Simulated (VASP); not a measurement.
**BeSi with PBEsol: from relaxation to properties**

Aim: relax BeSi, then compute properties on the relaxed cell. The steps: relaxing cell and atoms (PBEsol), second relaxation, single point with fields (PBEsol), band structure (PBEsol), zone-centre phonons (PBEsol), volume scan with PBEsol and fit for PBEsol. The cell is invented: other elements were put on sites of a known structure type. It may not be a known or stable phase.

Method: PBEsol; plane waves and PAW (Be, Si); invented cell, in VASP 6.6.1.

## Step 1: The structure

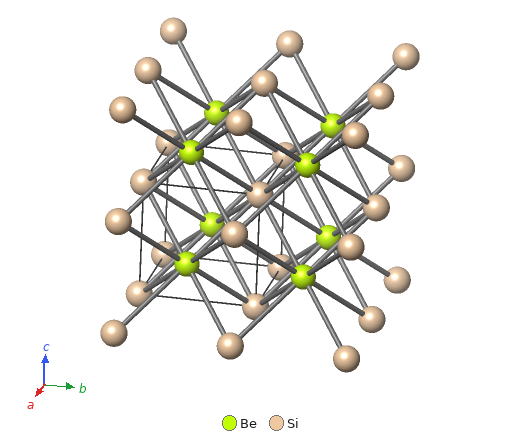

The starting structure, seen slightly off an axis (beryllium green, silicon light orange). 2×2×2 cells are drawn. Some periodic images of atoms are drawn too.

## Step 2: Relaxing cell and atoms (PBEsol)

Properties are meant for the cell that this level of theory prefers, so cell and atoms are relaxed first (ISIF = 3) until forces and stress are small; EDIFFG sets the threshold. PBEsol restores the gradient expansion of exchange and is tuned for the cells of solids.

INCAR

```
SYSTEM = BeSi
PREC = Accurate
ENCUT = 400
EDIFF = 1E-06
NELM = 100
ISMEAR = 0
SIGMA = 0.05
LREAL = .FALSE.
ALGO = Normal
GGA = PS
LORBIT = 11
LWAVE = .FALSE.
LCHARG = .FALSE.
IBRION = 2
NSW = 60
ISIF = 3
EDIFFG = -0.01
```

POSCAR

```
BeSi
1.0
    2.9658259100      0.0000000000      0.0000000000
    0.0000000000      2.9658259100      0.0000000000
    0.0000000000      0.0000000000      2.9658259100
Be Si
1 1
Direct
    0.5000000000      0.5000000000      0.5000000000
    0.0000000000      0.0000000000      0.0000000000
```

KPOINTS

```
Automatic mesh
0
Gamma
9 9 9
0 0 0
```

Potentials, in the order of the species: Be and Si (PBE family, release 64).

Started as:

```bash
> mpirun -np 1 vasp_std
```

Output:

```text
[banner, memory and clock lines left out]
running    1 mpi-ranks, on    1 nodes
 distrk:  each k-point on    1 cores,    1 groups
 distr:  one band on    1 cores,    1 groups

 POSCAR found type information on POSCAR BeSi
 POSCAR found :  2 types and       2 ions
|                                                                             |
|               ----> ADVICE to this user running VASP <----                  |
|                                                                             |
|     You enforced a specific xc type in the INCAR file but a different       |
|     [... a line on the potential file left out ...]
|     I HOPE YOU KNOW WHAT YOU ARE DOING!                                     |
|                                                                             |

 LDA part: xc-table for (Slater+PW92), standard interpolation
 POSCAR, INCAR and KPOINTS ok, starting setup
 FFT: planning ... GRIDC
 FFT: planning ... GRID_SOFT
 FFT: planning ... GRID
 WAVECAR not read
 entering main loop
       N       E                     dE             d eps       ncg     rms          rms(c)
DAV:   1    -0.200656587201E+01   -0.20066E+01   -0.21161E+03   504   0.529E+02
DAV:   2    -0.859745057192E+01   -0.65909E+01   -0.62702E+01   756   0.576E+01
DAV:   3    -0.867447914977E+01   -0.77029E-01   -0.76560E-01   623   0.659E+00
DAV:   4    -0.867488063255E+01   -0.40148E-03   -0.40148E-03   791   0.448E-01
DAV:   5    -0.867488120729E+01   -0.57474E-06   -0.57451E-06   595   0.683E-03    0.260E+00
DAV:   6    -0.864899029700E+01    0.25891E-01   -0.27393E-02   679   0.770E-01    0.141E+00
DAV:   7    -0.863994922167E+01    0.90411E-02   -0.15049E-02   679   0.618E-01    0.189E-01
DAV:   8    -0.863942520124E+01    0.52402E-03   -0.50928E-04   742   0.180E-01    0.567E-02
DAV:   9    -0.863941011225E+01    0.15089E-04   -0.94146E-05   728   0.533E-02    0.159E-02
DAV:  10    -0.863940530464E+01    0.48076E-05   -0.17187E-05   700   0.219E-02    0.143E-03
DAV:  11    -0.863940524128E+01    0.63357E-07   -0.32795E-07   364   0.426E-03
   1 F= -.86394052E+01 E0= -.86388371E+01  d E =-.863941E+01
 curvature:   0.00 expect dE= 0.000E+00 dE for cont linesearch  0.000E+00
 trial: gam= 0.00000 g(F)=  0.000E+00 g(S)=  0.199E+00 ort = 0.000E+00 (trialstep = 0.100E+01)
 search vector abs. value=  0.199E+00
 bond charge predicted
       N       E                     dE             d eps       ncg     rms          rms(c)
DAV:   1    -0.883585807927E+01   -0.19645E+00   -0.21684E+00   581   0.942E+00    0.138E+00
DAV:   2    -0.877780937174E+01    0.58049E-01   -0.90277E-02   623   0.184E+00    0.714E-01
DAV:   3    -0.876267370799E+01    0.15136E-01   -0.50279E-02   644   0.113E+00    0.177E-01
DAV:   4    -0.876193262757E+01    0.74108E-03   -0.26420E-03   637   0.315E-01    0.828E-02
DAV:   5    -0.876173446504E+01    0.19816E-03   -0.60568E-04   623   0.126E-01    0.673E-02
DAV:   6    -0.876171655181E+01    0.17913E-04   -0.32355E-05   637   0.342E-02    0.279E-02
DAV:   7    -0.876171396735E+01    0.25845E-05   -0.12244E-05   644   0.178E-02    0.176E-03
DAV:   8    -0.876171397723E+01   -0.98773E-08   -0.11038E-07   280   0.323E-03
   2 F= -.87617140E+01 E0= -.87601209E+01  d E =-.122309E+00
[...]
3 F= -.87658323E+01 E0= -.87640599E+01  d E =-.126427E+00
 curvature:  -0.62 expect dE=-0.982E-04 dE for cont linesearch -0.982E-04
 ZBRENT: interpolating
 opt :   1.1971  next Energy=    -8.765910 (dE=-0.127E+00)
 bond charge predicted
       N       E                     dE             d eps       ncg     rms          rms(c)
DAV:   1    -0.876596588735E+01   -0.13346E-03   -0.15923E-03   630   0.254E-01    0.400E-02
DAV:   2    -0.876592069135E+01    0.45196E-04   -0.73630E-05   616   0.509E-02    0.195E-02
DAV:   3    -0.876591076177E+01    0.99296E-05   -0.24378E-05   714   0.259E-02    0.414E-03
DAV:   4    -0.876590953867E+01    0.12231E-05   -0.41243E-07   273   0.538E-03    0.184E-03
DAV:   5    -0.876590929765E+01    0.24102E-06   -0.46068E-08   266   0.197E-03
   4 F= -.87659093E+01 E0= -.87641528E+01  d E =-.126504E+00
 curvature:  -0.49 expect dE=-0.537E-07 dE for cont linesearch -0.537E-07
 trial: gam=-0.00074 g(F)=  0.295E-68 g(S)=  0.110E-06 ort = 0.148E-03 (trialstep = 0.104E+01)
 search vector abs. value=  0.100E-09
 reached required accuracy - stopping structural energy minimisation
```

Elapsed: 9.2 s, on 1 MPI rank of AMD EPYC 7R43, shared host; peak memory 0.08 GiB.

Lines that name or quote the potential files are left out of all logs, and their timing lines are given in words.

Parts of OUTCAR (step 2):

```text
ion  position               nearest neighbor table
   1  0.500  0.500  0.500-   2 2.57   2 2.57   2 2.57   2 2.57   2 2.57   2 2.57   2 2.57   2 2.57

  LATTYP: Found a simple cubic cell.
 ALAT       =     2.9658259100

 Subroutine GETGRP returns: Found 48 space group operations
 (whereof 48 operations were pure point group operations)

The static configuration has the point symmetry O_h .

 Found     35 irreducible k-points:

   k-points           NKPTS =     35   k-points in BZ     NKDIM =     35   number of bands    NBANDS=      7

   dimension x,y,z NGX =    20 NGY =   20 NGZ =   20
   dimension x,y,z NGXF=    40 NGYF=   40 NGZF=   40

   ENCUT  =  400.0 eV  29.40 Ry    5.42 a.u.   4.84  4.84  4.84*2*pi/ulx,y,z

   NELECT =       6.0000    total number of electrons

 k-points in reciprocal lattice and weights: Automatic mesh
   0.00000000  0.00000000  0.00000000       0.001
   0.11111111  0.00000000  0.00000000       0.008
   0.22222222  0.00000000  0.00000000       0.008
   0.33333333  0.00000000  0.00000000       0.008
   0.44444444  0.00000000  0.00000000       0.008
   0.11111111  0.11111111  0.00000000       0.016
   0.22222222  0.11111111  0.00000000       0.033
   0.33333333  0.11111111  0.00000000       0.033
   0.44444444  0.11111111  0.00000000       0.033
[...]
0.44444444  0.44444444  0.33333333       0.033
   0.44444444  0.44444444  0.44444444       0.011

 average (electrostatic) potential at core
       1 -31.2985       2 -80.5297

 E-fermi :   9.1678

 k-point     1 :       0.0000    0.0000    0.0000
  band No.  band energies     occupation
      1      -4.5528      2.00000
      2      10.5905      0.00000
      3      10.5905      0.00000
      4      10.5905      0.00000
      5      13.6233      0.00000
      6      13.6233      0.00000
    ...

 k-point     2 :       0.1111    0.0000    0.0000
  band No.  band energies     occupation
      1      -4.3485      2.00000
      2       8.5349      2.00000
      3      10.7971      0.00000
      4      10.7971      0.00000
      5      13.8335      0.00000
      6      15.4808      0.00000
      7      18.1370      0.00000

 k-point     3 :       0.2222    0.0000    0.0000
  band No.  band energies     occupation
      1      -3.7422      2.00000
      2       5.7283      2.00000
      3      11.4160      0.00000
      4      11.4160      0.00000
      5      14.4507      0.00000
      6      16.7967      0.00000
      7      20.2960      0.00000

  Total       -0.0012350     -0.0012350     -0.0012350      0.0000000      0.0000000     -0.0000000
  in kB       -0.0878675     -0.0878675     -0.0878675      0.0000000      0.0000000     -0.0000000
  external PRESSURE =      -0.0878675 kB  Pullay stress =       0.0000000 kB

  energy-cutoff  :      400.00
  volume of cell :       22.52
      direct lattice vectors                 reciprocal lattice vectors
     2.823898115 -0.000000000 -0.000000000     0.354120425  0.000000000 -0.000000000
    -0.000000000  2.823898115 -0.000000000     0.000000000  0.354120425  0.000000000
     0.000000000 -0.000000000  2.823898115     0.000000000  0.000000000  0.354120425

 POSITION                                       TOTAL-FORCE (eV/Angst)
 -----------------------------------------------------------------------------------
      1.41195      1.41195      1.41195        -0.000000     -0.000000      0.000000
      0.00000      0.00000      0.00000         0.000000      0.000000      0.000000
 -----------------------------------------------------------------------------------
    total drift:                               -0.000000      0.000000     -0.000000

  FREE ENERGIE OF THE ION-ELECTRON SYSTEM (eV)
  ---------------------------------------------------
  free  energy   TOTEN  =        -8.7659092977 eV

  energy  without entropy=       -8.7623963503  energy(sigma->0) =       -8.76415282

 reached required accuracy - stopping structural energy minimisation

 total charge
# of ion       s       p       d       tot
------------------------------------------
    1        0.417   0.582   0.000   0.999
    2        0.807   0.770   0.000   1.576
--------------------------------------------------
tot          1.224   1.352   0.000   2.576

[... 3 further parts left out ...]
```

CONTCAR:

```
BeSi
   1.00000000000000
     2.8238981151513851   -0.0000000000000000   -0.0000000000000000
    -0.0000000000000000    2.8238981151513851   -0.0000000000000000
     0.0000000000000000   -0.0000000000000000    2.8238981151513851
  Be              Si
     1     1
Direct
     0.5000000000000000    0.5000000000000000    0.5000000000000000
     0.0000000000000000    0.0000000000000000    0.0000000000000000
```

The k-mesh is coarse for a metal. The PAW data sets were made with PBE, which is usual practice but a small mismatch for other functionals. After so large a change of volume the plane waves of the start cell no longer fit, so the final stress carries a basis-set error. The run keeps the 48 symmetry operations of its start, so it cannot find a distortion of lower symmetry.

The steps of the relaxation:

| step | energy less that of the first step (eV) | largest force (eV/Å) | pressure (GPa) | volume (Å³) |
| --- | --- | --- | --- | --- |
| 1 | 0.0000 | 0.0000 | -10.18 | 26.09 |
| 2 | -0.1223 | 0.0000 | -2.33 | 23.08 |
| 3 | -0.1264 | 0.0000 | 0.33 | 22.44 |
| 4 | -0.1265 | 0.0000 | -0.01 | 22.52 |

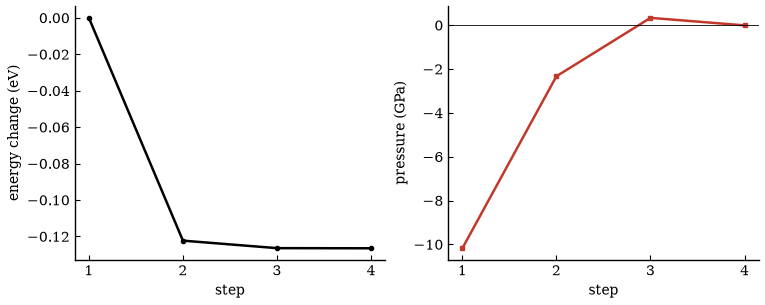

Energy and pressure along the relaxation.

```
conventional cell, symmetrised  before  after   change
                         a (Å)   2.966  2.824   -4.8 %
                         b (Å)   2.966  2.824   -4.8 %
                         c (Å)   2.966  2.824   -4.8 %
              volume (Å³/atom)   13.04  11.26  -13.7 %
```

Final coordinates:

```xyz
2
Lattice="2.8239 0.0000 0.0000 0.0000 2.8239 0.0000 0.0000 0.0000 2.8239" Properties=species:S:1:pos:R:3 pbc="T T T"
Be    1.4119    1.4119    1.4119
Si    0.0000    0.0000    0.0000
```

This step gave:

```yaml
electrons: 6
bands: 7
irreducible_k_points: 35
symmetry_operations: 48
free_energy_toten: -8.766 eV
energy_at_zero_smearing: -8.764 eV
fermi_energy: 9.168 eV
pressure: -0.008787 GPa
metallic: yes
scf_cycles_over_all_ionic_steps: 30
```

It ends with forces that vanish by symmetry and a pressure of -0.01 GPa.

## Step 3: Second relaxation

A relaxation keeps the plane waves of the cell it began with, so it is repeated from the new cell, on a basis made for it.

INCAR is that of step 2.

POSCAR

```
BeSi
1.0
    2.8238981152      0.0000000000      0.0000000000
    0.0000000000      2.8238981152      0.0000000000
    0.0000000000      0.0000000000      2.8238981152
Be Si
1 1
Direct
    0.5000000000      0.5000000000      0.5000000000
    0.0000000000      0.0000000000      0.0000000000
```

KPOINTS is that of step 2.

Started as:

```bash
> mpirun -np 1 vasp_std
```

Output:

```text
[banner, memory and clock lines left out]
running    1 mpi-ranks, on    1 nodes
 distrk:  each k-point on    1 cores,    1 groups
 distr:  one band on    1 cores,    1 groups

 POSCAR found type information on POSCAR BeSi
 POSCAR found :  2 types and       2 ions
 [... a notice as in an earlier step ...]

 LDA part: xc-table for (Slater+PW92), standard interpolation
 POSCAR, INCAR and KPOINTS ok, starting setup
 FFT: planning ... GRIDC
 FFT: planning ... GRID_SOFT
 FFT: planning ... GRID
 WAVECAR not read
 entering main loop
       N       E                     dE             d eps       ncg     rms          rms(c)
DAV:   1    -0.210521839828E+01   -0.21052E+01   -0.21734E+03   497   0.539E+02
DAV:   2    -0.873097125728E+01   -0.66258E+01   -0.64961E+01   707   0.610E+01
DAV:   3    -0.883217253609E+01   -0.10120E+00   -0.10117E+00   623   0.747E+00
DAV:   4    -0.883291882034E+01   -0.74628E-03   -0.74628E-03   805   0.490E-01
DAV:   5    -0.883291948472E+01   -0.66438E-06   -0.66369E-06   623   0.116E-02    0.335E+00
DAV:   6    -0.878148365429E+01    0.51436E-01   -0.61258E-02   714   0.126E+00    0.179E+00
DAV:   7    -0.876615357413E+01    0.15330E-01   -0.40544E-02   700   0.103E+00    0.228E-01
DAV:   8    -0.876543489134E+01    0.71868E-03   -0.43497E-03   665   0.375E-01    0.649E-02
DAV:   9    -0.876522026930E+01    0.21462E-03   -0.12667E-03   686   0.179E-01    0.531E-02
DAV:  10    -0.876520069276E+01    0.19577E-04   -0.63019E-05   693   0.485E-02    0.129E-02
DAV:  11    -0.876520064933E+01    0.43434E-07   -0.67217E-07   476   0.722E-03
   1 F= -.87652006E+01 E0= -.87634415E+01  d E =-.876520E+01
 curvature:   0.00 expect dE= 0.000E+00 dE for cont linesearch  0.000E+00
 trial: gam= 0.00000 g(F)=  0.000E+00 g(S)=  0.332E-06 ort = 0.000E+00 (trialstep = 0.100E+01)
 search vector abs. value=  0.332E-06
 reached required accuracy - stopping structural energy minimisation
```

Wall time 4 s (1 MPI rank); peak memory 0.08 GiB.

OUTCAR, selected parts (step 3):

```text
  LATTYP: Found a simple cubic cell.
 ALAT       =     2.8238981152

The static configuration has the point symmetry O_h .

 Found     35 irreducible k-points:

   dimension x,y,z NGX =    18 NGY =   18 NGZ =   18
   dimension x,y,z NGXF=    36 NGYF=   36 NGZF=   36

   ENCUT  =  400.0 eV  29.40 Ry    5.42 a.u.   4.61  4.61  4.61*2*pi/ulx,y,z

   NELECT =       6.0000    total number of electrons

 E-fermi :   9.1680

 k-point     2 :       0.1111    0.0000    0.0000
  band No.  band energies     occupation
      1      -4.3485      2.00000
      2       8.5351      2.00000
      3      10.7972      0.00000
      4      10.7972      0.00000
      5      13.8344      0.00000
      6      15.4816      0.00000
      7      18.1371      0.00000

 k-point     3 :       0.2222    0.0000    0.0000
  band No.  band energies     occupation
      1      -3.7421      2.00000
      2       5.7284      2.00000
      3      11.4160      0.00000
      4      11.4160      0.00000
      5      14.4515      0.00000
      6      16.7972      0.00000
      7      20.2964      0.00000

  Total       -0.0021406     -0.0021406     -0.0021406      0.0000000      0.0000000     -0.0000000
  in kB       -0.1523013     -0.1523013     -0.1523013      0.0000000      0.0000000     -0.0000000
  external PRESSURE =      -0.1523013 kB  Pullay stress =       0.0000000 kB

  energy-cutoff  :      400.00
  volume of cell :       22.52
      direct lattice vectors                 reciprocal lattice vectors
     2.823898115  0.000000000  0.000000000     0.354120425  0.000000000  0.000000000
     0.000000000  2.823898115  0.000000000     0.000000000  0.354120425  0.000000000
     0.000000000  0.000000000  2.823898115     0.000000000  0.000000000  0.354120425

 POSITION                                       TOTAL-FORCE (eV/Angst)
 -----------------------------------------------------------------------------------
      1.41195      1.41195      1.41195         0.000000      0.000000      0.000000
      0.00000      0.00000      0.00000         0.000000      0.000000      0.000000
 -----------------------------------------------------------------------------------
    total drift:                                0.000000     -0.000000      0.000000

  FREE ENERGIE OF THE ION-ELECTRON SYSTEM (eV)
  ---------------------------------------------------
  free  energy   TOTEN  =        -8.7652006493 eV

  energy  without entropy=       -8.7616823554  energy(sigma->0) =       -8.76344150

 total charge
# of ion       s       p       d       tot
------------------------------------------
    1        0.417   0.581   0.000   0.999
    2        0.807   0.770   0.000   1.577
--------------------------------------------------
tot          1.224   1.351   0.000   2.575

[... 5 parts as in an earlier step ...]

[... 5 further parts left out ...]
```

Little changed from the start: no atom moved by 0.005 Å and no cell edge by 0.1 %.

This step gave:

```
free energy (TOTEN)             : -8.765 eV
energy at zero smearing         : -8.763 eV
pressure                        : -0.01523 GPa
SCF cycles over all ionic steps : 11
```

It ends with forces that vanish by symmetry and a pressure of -0.02 GPa. The volume moved by under 0.01 %: the run met its threshold at the first step.

## Step 4: Single point with fields (PBEsol)

The relaxed cell gets a fresh self-consistent run, on a basis set for its own volume, to fix the density and to check the remaining stress.

Edit INCAR of step 3 so:

```diff
@@ -12,6 +12,5 @@
 LWAVE = .FALSE.
-LCHARG = .FALSE.
-IBRION = 2
-NSW = 60
-ISIF = 3
-EDIFFG = -0.01
+LCHARG = .TRUE.
+ISIF = 2
+LELF = .TRUE.
+LVHAR = .TRUE.
```

POSCAR is that of step 3.

KPOINTS is that of step 3.

Started as:

```bash
> mpirun -np 1 vasp_std
```

Output:

```text
[... set-up lines as in an earlier step ...]
 entering main loop
       N       E                     dE             d eps       ncg     rms          rms(c)
[... 11 cycles as in an earlier step ...]
   1 F= -.87652006E+01 E0= -.87634415E+01  d E =-.351829E-02
```

Run time: 4.4 s. Hardware: 1 MPI rank; peak memory 0.07 GiB.

OUTCAR, selected parts (step 4):

```text
The static configuration has the point symmetry O_h .

 Found     35 irreducible k-points:

   NELECT =       6.0000    total number of electrons

 E-fermi :   9.1680

[... 20 parts as in an earlier step ...]
```

This step gave:

```
SCF cycles : 11
```

Valence electrons inside each PAW sphere by angular momentum. Sphere charges, by row:

```
atom  s (e)  p (e)  d (e)  tot (e)
 Be1  0.417  0.581      0    0.999
 Si2  0.807   0.77      0    1.577
```

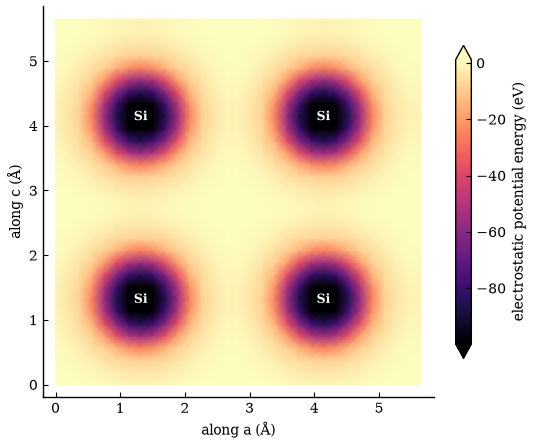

Electrostatic potential energy in the ac plane at fractional y = 0.000, with atoms of Si within 0.2 Å of it. With pseudopotentials it is smooth inside the atoms' cores, unlike the true potential. The map starts off the cell's origin, so that atoms lie inside it.

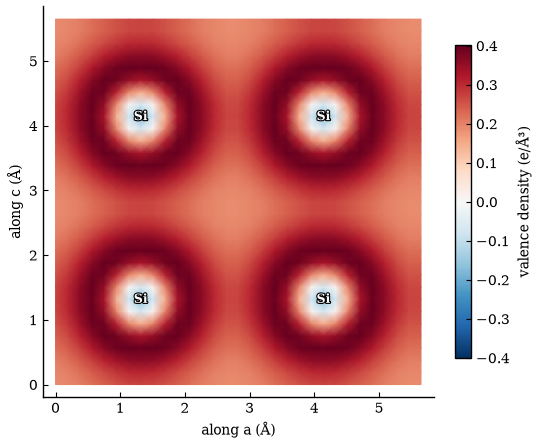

Valence density in the ac plane at fractional y = 0.000, with atoms of Si within 0.2 Å of it. It is the smooth field of the valence electrons, not physical close to the nuclei. The map starts off the cell's origin, so that atoms lie inside it.

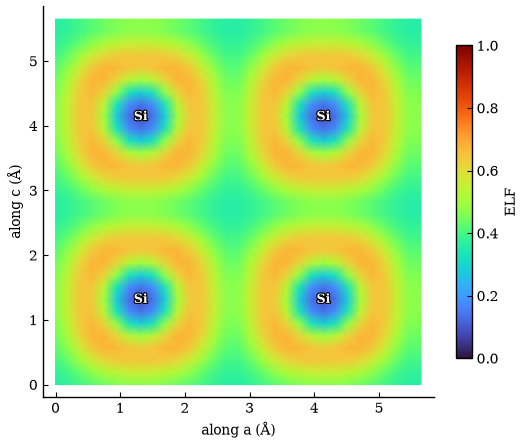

ELF in the ac plane at fractional y = 0.000, with atoms of Si within 0.2 Å of it. It is the smooth field of the valence electrons, not physical close to the nuclei. The map starts off the cell's origin, so that atoms lie inside it.

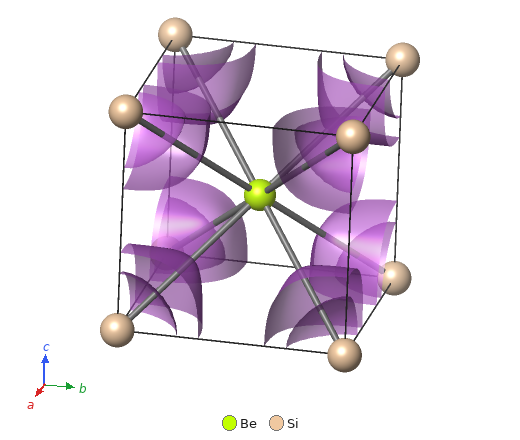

Surface of ELF = 0.62.

In this run the pressure is -0.02 GPa, small enough to go on.

(Part 1 of 3 ends here.)

[Lines on the potential files, build, host, timing and source positions are cut from VASP's logs without a mark.]

[Logs are printed without paths, hosts, clocks, repeated set-up lines and the standing remarks that a program may print on its own settings, such as how far it seeks lower states.]

[Hosts, paths, dates, database ids (printed as entryN), source tags and the programs' standing remarks are cut or masked in the printed files.]
